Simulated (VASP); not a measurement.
**Geometry relaxation of Cd4TeO3 (part 2 of 4)**

Cd4TeO3 (8 atoms in the cell); Kohn-Sham DFT of a periodic cell, PBE, VASP PAW PBE potentials, recommended, no spin polarisation (VASP 6.6.1); cutoff 520 eV, 7×7×2 k-mesh, Gaussian smearing of 0.15 eV. The structure was built on a prototype by a generator; it need not be a known phase.

Geometry of the input (Å; fractional positions):
```
3.7812  0.0970  0.0083
-1.8066  3.3455  0.0245
0.0282  0.1121  13.0561
Cd 0.3253  0.6696  0.4651
Cd 0.3173  0.6925  0.8812
Cd 0.0185  0.0088  0.6823
Cd 0.0452  0.0166  0.2497
Te 0.0223  0.0630  0.0203
O  0.3239  0.6422  0.2827
O  0.3086  0.6365  0.7134
O  0.0118  0.0150  0.4861
```

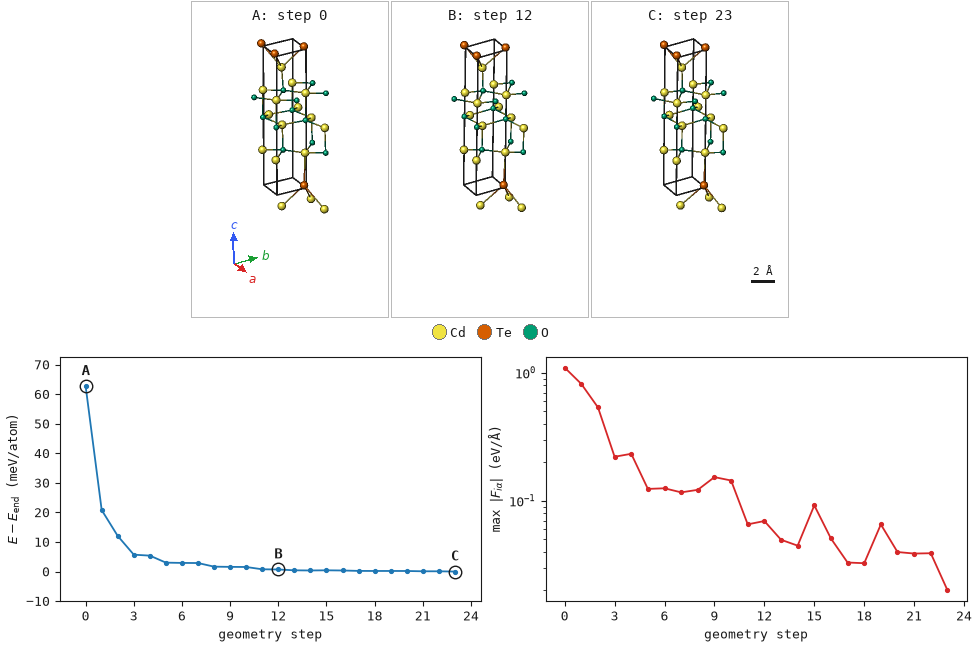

**Figure 1.** Frames of the relaxation (ball-and-stick view of the reduced cell, with bonded neighbours outside it, seen slightly off an axis) above the curves, on which the letters mark them (steps are counted from 0).

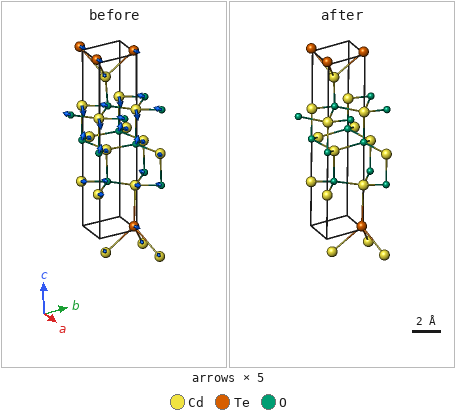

**Figure 2.** Before (left) and after (right) the relaxation, at one scale (ball-and-stick view of the reduced cell, with bonded neighbours outside it, seen slightly off an axis). The blue arrows give the displacements (without the part carried along by the change of the cell), magnified 5 times. Cd3 moves most relative to the cell: 0.17 Å. By element the largest moves are Cd 0.17 Å, O 0.14 Å, Te 0.10 Å. The volume changes by −1.2 %, with a 3.782 → 3.844 Å (+1.6 %), b 3.802 → 3.836 Å (+0.9 %), c 13.057 → 12.936 Å (−0.9 %), α 90.7° → 89.1°, β 90.3° → 90.7°, γ 116.9° → 119.9°. Distances before and after: Cd3–O8 2.562 → 2.244 Å, Cd2–Te5 3.018 → 2.808 Å, Cd4–O6 2.473 → 2.265 Å, Cd3–O7 2.432 → 2.295 Å. Among the angles that change: O7–Cd3–O7 121.5° → 113.1°, Cd3–O7–Cd3 121.5° → 113.1°, O6–Cd1–O8 93.9° → 102.2°. The space group stays P1 (No. 1). After 23 geometry steps the energy has fallen by 62.7 meV per atom. The largest force component goes from 1.1 to 0.02 eV/Å. (Atoms are counted from 1 in the order of the input.)

## Parts of OUTCAR
```
EDIFF = 1E-5
   EDIFFG = -0.03
   ENCUT = 520
   GGA = PE
   IBRION = 2
   ISIF = 3
   ISMEAR = 0
   ISYM = 0
   LASPH = T
   LREAL = Auto
   NELM = 80
   NSW = 110
   PREC = Normal

 ion  position               nearest neighbor table
   1  0.325  0.670  0.465-   8 2.15   8 2.23   8 2.34   6 2.39   4 3.46   3 3.53   3 3.58   4 3.61
                             4 3.69   3 3.70
   2  0.317  0.692  0.881-   7 2.20   5 2.78   5 2.83   5 3.02   3 3.26   3 3.49   3 3.51
   3  0.018  0.009  0.682-   7 2.17   7 2.18   7 2.43   8 2.56   2 3.26   2 3.49   2 3.51   1 3.53
                             1 3.58   1 3.70
   4  0.045  0.017  0.250-   6 2.16   6 2.17   6 2.47   5 3.00   1 3.46   1 3.61   1 3.69
   5  0.022  0.063  0.020-   2 2.78   2 2.83   4 3.00   2 3.02
   6  0.324  0.642  0.283-   4 2.16   4 2.17   1 2.39   4 2.47
   7  0.309  0.637  0.713-   3 2.17   3 2.18   2 2.20   3 2.43
   8  0.012  0.015  0.486-   1 2.15   1 2.23   1 2.34   3 2.56

IMPORTANT INFORMATION: All symmetrisations will be switched off!
NOSYMM: (Re-)initialisation of all symmetry stuff for point group C_1.

----------------------------------------------------------------------------------------

                                     Primitive cell

  volume of cell :     167.4343

  direct lattice vectors                    reciprocal lattice vectors
     3.781194020  0.096957790  0.008332220     0.260858173  0.140880063 -0.001774360
    -1.806629090  3.345522320  0.024477630    -0.007554920  0.294845633 -0.002515959
     0.028248490  0.112133060 13.056066940    -0.000152312 -0.000642687  0.076598594

  length of vectors
     3.782446094  3.802239789 13.056579021     0.296474834  0.294953139  0.076601441

  position of ions in fractional coordinates (direct lattice)
     0.325342330  0.669596090  0.465119170
     0.317288810  0.692457100  0.881229860
     0.018483860  0.008814600  0.682318290
     0.045190900  0.016638270  0.249670700
     0.022250720  0.062995480  0.020346810
     0.323884680  0.642211810  0.282699670
     0.308577620  0.636514170  0.713392770
     0.011769850  0.015020980  0.486139300

  ion indices of the primitive-cell ions
   primitive index   ion index
                 1           1
                 2           2
                 3           3
                 4           4
                 5           5
                 6           6
                 7           7
                 8           8

----------------------------------------------------------------------------------------

 KPOINTS: k-points

Automatic generation of k-mesh.
 Grid dimensions read from file:
 generate k-points for:    7    7    2

 Generating k-lattice:

  Cartesian coordinates                     Fractional coordinates (reciprocal lattice)
     0.037265453  0.020125723 -0.000253480     0.142857143  0.000000000  0.000000000
    -0.001079274  0.042120805 -0.000359423    -0.000000000  0.142857143 -0.000000000
    -0.000076156 -0.000321344  0.038299297    -0.000000000 -0.000000000  0.500000000

  Length of vectors
     0.042353548  0.042136163  0.038300721

  Shift w.r.t. Gamma in fractional coordinates (k-lattice)
     0.000000000  0.000000000  0.000000000

 Subroutine IBZKPT returns following result:
 ===========================================

 Found     50 irreducible k-points:

 Following reciprocal coordinates:
            Coordinates               Weight
  0.000000  0.000000  0.000000      1.000000
  0.142857  0.000000  0.000000      2.000000
  0.285714  0.000000  0.000000      2.000000
  0.428571  0.000000  0.000000      2.000000
  0.000000  0.142857  0.000000      2.000000
  0.142857  0.142857  0.000000      2.000000
  0.285714  0.142857  0.000000      2.000000
  0.428571  0.142857  0.000000      2.000000
 -0.428571  0.142857 -0.000000      2.000000
 -0.285714  0.142857 -0.000000      2.000000
 -0.142857  0.142857  0.000000      2.000000
 -0.000000  0.285714  0.000000      2.000000
  0.142857  0.285714  0.000000      2.000000
  0.285714  0.285714  0.000000      2.000000
  0.428571  0.285714  0.000000      2.000000
 -0.428571  0.285714  0.000000      2.000000
 -0.285714  0.285714 -0.000000      2.000000
 -0.142857  0.285714  0.000000      2.000000
  0.000000  0.428571  0.000000      2.000000
  0.142857  0.428571  0.000000      2.000000
  0.285714  0.428571  0.000000      2.000000
  0.428571  0.428571  0.000000      2.000000
 -0.428571  0.428571  0.000000      2.000000
 -0.285714  0.428571  0.000000      2.000000
 [... further k-points ...]
   k-points           NKPTS =     50   k-points in BZ     NKDIM =     50   number of bands    NBANDS=     43
   number of dos      NEDOS =    301   number of ions     NIONS =      8
   total plane-waves  NPLWV =  46080
   dimension x,y,z NGX =    24 NGY =   24 NGZ =   80
   dimension x,y,z NGXF=    48 NGYF=   48 NGZF=  160
   ions per type =               4   1   3
   NGX,Y,Z   is equivalent  to a cutoff of  10.55, 10.49, 10.19 a.u.
   NGXF,Y,Z  is equivalent  to a cutoff of  21.10, 20.99, 20.37 a.u.
 SYSTEM =  unknown system
   PREC   = normal    normal or accurate (medium, high low for compatibility)
   ISTART =      0    job   : 0-new  1-cont  2-samecut
   ICHARG =      2    charge: 1-file 2-atom 10-const
   ISPIN  =      1    spin polarized calculation?
   LNONCOLLINEAR =      F non collinear calculations
   LSORBIT =      F    spin-orbit coupling
   LASPH  =      T    aspherical Exc in radial PAW
   ENCUT  =  520.0 eV  38.22 Ry    6.18 a.u.   7.03  7.07 24.28*2*pi/ulx,y,z
   NELM   =     80;   NELMIN=  2; NELMDL= -5     # of ELM steps
   EDIFF  = 0.1E-04   stopping-criterion for ELM
   LREAL  =      T    real-space projection
   EDIFFG = -.3E-01   stopping-criterion for IOM
   NSW    =    110    number of steps for IOM
   IBRION =      2    ionic relax: 0-MD 1-quasi-New 2-CG
   NFREE  =      1    steps in history (QN), initial steepest desc. (CG)
   ISIF   =      3    stress and relaxation
   ISYM   =      0    0-nonsym 1-usesym 2-fastsym
   POTIM  = 0.5000    time-step for ionic-motion
   TEBEG  =    0.0;   TEEND  =   0.0 temperature during run
   PSTRESS=    0.0 pullay stress
   NELECT =      72.0000    total number of electrons
   NUPDOWN=      -1.0000    fix difference up-down
   EMIN   =  10.00;   EMAX   =-10.00  energy-range for DOS
   EFERMI =   0.00;   METHOD = LEGACY
   ISMEAR =     0;   SIGMA  =   0.15  broadening in eV -4-tet -1-fermi 0-gaus
   EFERMI_NEDOS =   21; number of points for ismear=-14 and -15
   IALGO  =     68    algorithm
   IMIX   =      4    mixing-type and parameters
     AMIX     =   0.40;   BMIX     =  1.00
     AMIX_MAG =   1.60;   BMIX_MAG =  1.00
  volume/ion in A,a.u.               =      20.93       141.24
  Fermi-wavevector in a.u.,A,eV,Ry     =   1.235675  2.335087 20.774625  1.526892
  Thomas-Fermi vector in A             =   2.370314
   LORBIT       =      0    0 simple, 1 ext, 2 COOP (PROOUT), +10 PAW based schemes
   GGA     = PE    functional components
   LHFCALC =     F    Hartree Fock is set to
   AEXX    =    0.0000 exact exchange contribution
   IVDW    =     0    specifies the selected vdW correction
   LEPSILON=     F    determine dielectric tensor
   LRPA    =     F    only Hartree local field effects (RPA)
 conjugate gradient relaxation of ions
 non-spin polarized calculation
 RMM-DIIS sequential band-by-band and
 Gauss-broadening in eV      SIGMA  =   0.15
  energy-cutoff  :      520.00
  volume of cell :      167.43
 maximum number of plane-waves:      4540
   NGX = 15   NGY = 15   NGZ = 49

--------------------------------------- Ionic step        1  -------------------------------------------

 number of electron      72.0000008 magnetization

 Free energy of the ion-electron system (eV)
  ---------------------------------------------------
  ext. energy  EPLUGINS =         0.00000000
  ---------------------------------------------------
  free energy    TOTEN  =       -26.47973364 eV

  energy without entropy =      -26.46364504  energy(sigma->0) =      -26.47168934

------------------------ aborting loop because EDIFF is reached ----------------------------------------

  FORCE on cell =-STRESS in cart. coord.  units (eV):
  Direction    XX          YY          ZZ          XY          YZ          ZX
  --------------------------------------------------------------------------------------
  -------------------------------------------------------------------------------------
  Total        0.0746771      1.3007760     -2.5452457     -3.5462461     -0.6306045      0.0986185
  in kB        0.7145840     12.4471106    -24.3554264    -33.9339870     -6.0342475      0.9436795
  external PRESSURE =      -3.7312439 kB  Pullay stress =       0.0000000 kB

 VOLUME and BASIS-vectors are now :
 -----------------------------------------------------------------------------
  energy-cutoff  :      520.00
  volume of cell :      167.43
      direct lattice vectors                 reciprocal lattice vectors
     3.781194020  0.096957790  0.008332220     0.260858173  0.140880063 -0.001774360
    -1.806629090  3.345522320  0.024477630    -0.007554920  0.294845633 -0.002515959
     0.028248490  0.112133060 13.056066940    -0.000152312 -0.000642687  0.076598594

 POSITION                                       TOTAL-FORCE (eV/Angst)
 -----------------------------------------------------------------------------------
      0.03361      2.32385      6.09173         0.652648     -0.132473     -0.493691
     -0.02639      2.44621     11.52499         0.263554      0.195020      0.419098
      0.07324      0.10779      8.90876        -0.624970     -0.338932     -1.094989
      0.14787      0.08804      3.26050        -0.521657     -0.261524      0.259084
     -0.02910      0.21519      0.26738        -0.259123     -0.288308     -0.392297
      0.07242      2.21164      3.70936         0.540412      0.348949      0.200684
      0.03700      2.23939      9.33226         0.558342      0.425795      0.239489
      0.03110      0.10591      6.34753        -0.609206      0.051473      0.862621
 -----------------------------------------------------------------------------------
    total drift:                               -0.002297     -0.011602      0.011561

  FREE ENERGIE OF THE ION-ELECTRON SYSTEM (eV)
  ---------------------------------------------------
  free  energy   TOTEN  =       -26.4797336424 eV

  energy  without entropy=      -26.4636450420  energy(sigma->0) =      -26.47168934

--------------------------------------- Ionic step        2  -------------------------------------------

 number of electron      72.0000015 magnetization

------------------------ aborting loop because EDIFF is reached ----------------------------------------

  FORCE on cell =-STRESS in cart. coord.  units (eV):
  Direction    XX          YY          ZZ          XY          YZ          ZX
  --------------------------------------------------------------------------------------
  -------------------------------------------------------------------------------------
  Total       -0.5267341     -0.3712914     -1.4016465     -0.8501963     -0.4333836      0.1254537
  in kB       -5.0791328     -3.5802471    -13.5156399     -8.1981778     -4.1789825      1.2097113
  external PRESSURE =      -7.3916732 kB  Pullay stress =       0.0000000 kB

 VOLUME and BASIS-vectors are now :
 -----------------------------------------------------------------------------
  energy-cutoff  :      520.00
  volume of cell :      166.15
      direct lattice vectors                 reciprocal lattice vectors
     3.780828305  0.016825661  0.010084310     0.263849076  0.145376811 -0.001399927
    -1.878972237  3.410306724  0.010305326    -0.001297980  0.292517915 -0.001424680
     0.033627756  0.062759530 12.855263983    -0.000205936 -0.000348536  0.077791386

 POSITION                                       TOTAL-FORCE (eV/Angst)
 -----------------------------------------------------------------------------------
      0.01917      2.31117      5.96600         0.040085      0.017180     -0.232306
     -0.05933      2.43127     11.35866         0.121044      0.143036      0.387132
      0.04642      0.05756      8.71969        -0.184407     -0.190287     -0.816438
      0.12309      0.06095      3.22255        -0.257424     -0.282143      0.229201
     -0.04578      0.20281      0.24385        -0.115204     -0.210945     -0.258058
      0.05309      2.22970      3.65355         0.228704      0.333472      0.052734
      0.02119      2.24076      9.19184         0.151744      0.277288     -0.036057
      0.00319      0.08491      6.29067         0.015458     -0.087602      0.673792
 -----------------------------------------------------------------------------------
    total drift:                                0.015761     -0.012485      0.019041

  FREE ENERGIE OF THE ION-ELECTRON SYSTEM (eV)
  ---------------------------------------------------
  free  energy   TOTEN  =       -26.8149621088 eV

  energy  without entropy=      -26.8031723121  energy(sigma->0) =      -26.80906721

--------------------------------------- Ionic step        3  -------------------------------------------

 number of electron      72.0000017 magnetization

------------------------ aborting loop because EDIFF is reached ----------------------------------------

  FORCE on cell =-STRESS in cart. coord.  units (eV):
  Direction    XX          YY          ZZ          XY          YZ          ZX
  --------------------------------------------------------------------------------------
  -------------------------------------------------------------------------------------
  Total       -0.0178772     -0.7990609      0.1603005      1.0233476     -0.2499016      0.2067454
  in kB       -0.1734803     -7.7540812      1.5555554      9.9305577     -2.4250436      2.0062558
  external PRESSURE =      -2.1240020 kB  Pullay stress =       0.0000000 kB

 VOLUME and BASIS-vectors are now :
 -----------------------------------------------------------------------------
  energy-cutoff  :      520.00
  volume of cell :      165.10
      direct lattice vectors                 reciprocal lattice vectors
     3.780562890 -0.041329567  0.011355875     0.266139592  0.148682040 -0.001100926
    -1.931474676  3.457323468  0.000019893     0.003183340  0.291019502 -0.000625970
     0.037531713  0.026927100 12.709532902    -0.000237799 -0.000133302  0.078682082

 POSITION                                       TOTAL-FORCE (eV/Angst)
```

(Continued in part 3 of 4.)

Timing: the PBE cell relaxation behind this (8 atoms in its input) took 5.9 min of wall time on 4 MPI ranks of Intel Xeon Platinum 8559C (Emerald Rapids). Command: `mpirun -np 4 vasp_std > vasp.out`. The host was shared, so the time is rough.

Follow-up:

There is a warning in the output of the VASP run above:

```
You have a (more or less) 'small supercell' and for smaller cells
it is recommended to use the reciprocal-space projection scheme!
The real-space optimization is not efficient for small cells and it
is also less accurate ...
Therefore, set LREAL=.FALSE. in the INCAR file.
```

LREAL = Auto evaluates the projectors on a real-space grid. That approximation is meant to save time in large cells, and LREAL = .FALSE. avoids its error.

So the calculation was run again with this line in the INCAR, all else as before:

```
LREAL = .FALSE.
```

The warning no longer appears.

|  | first run | second run |
| --- | --- | --- |
| relaxed length of the first cell vector (Å) | 3.844 | 3.847 |
| relaxed length of the second cell vector (Å) | 3.836 | 3.840 |
| relaxed length of the third cell vector (Å) | 12.936 | 12.918 |

Here the values hardly move, which could only be known by checking. The table's cell vectors are those of the input file, which needn't be the axes named or drawn above.

Both runs used VASP 6.6.1, the later one in a build with local bug fixes. The second took 21 min on one core of an Intel Xeon 6975P-C, on a shared host.
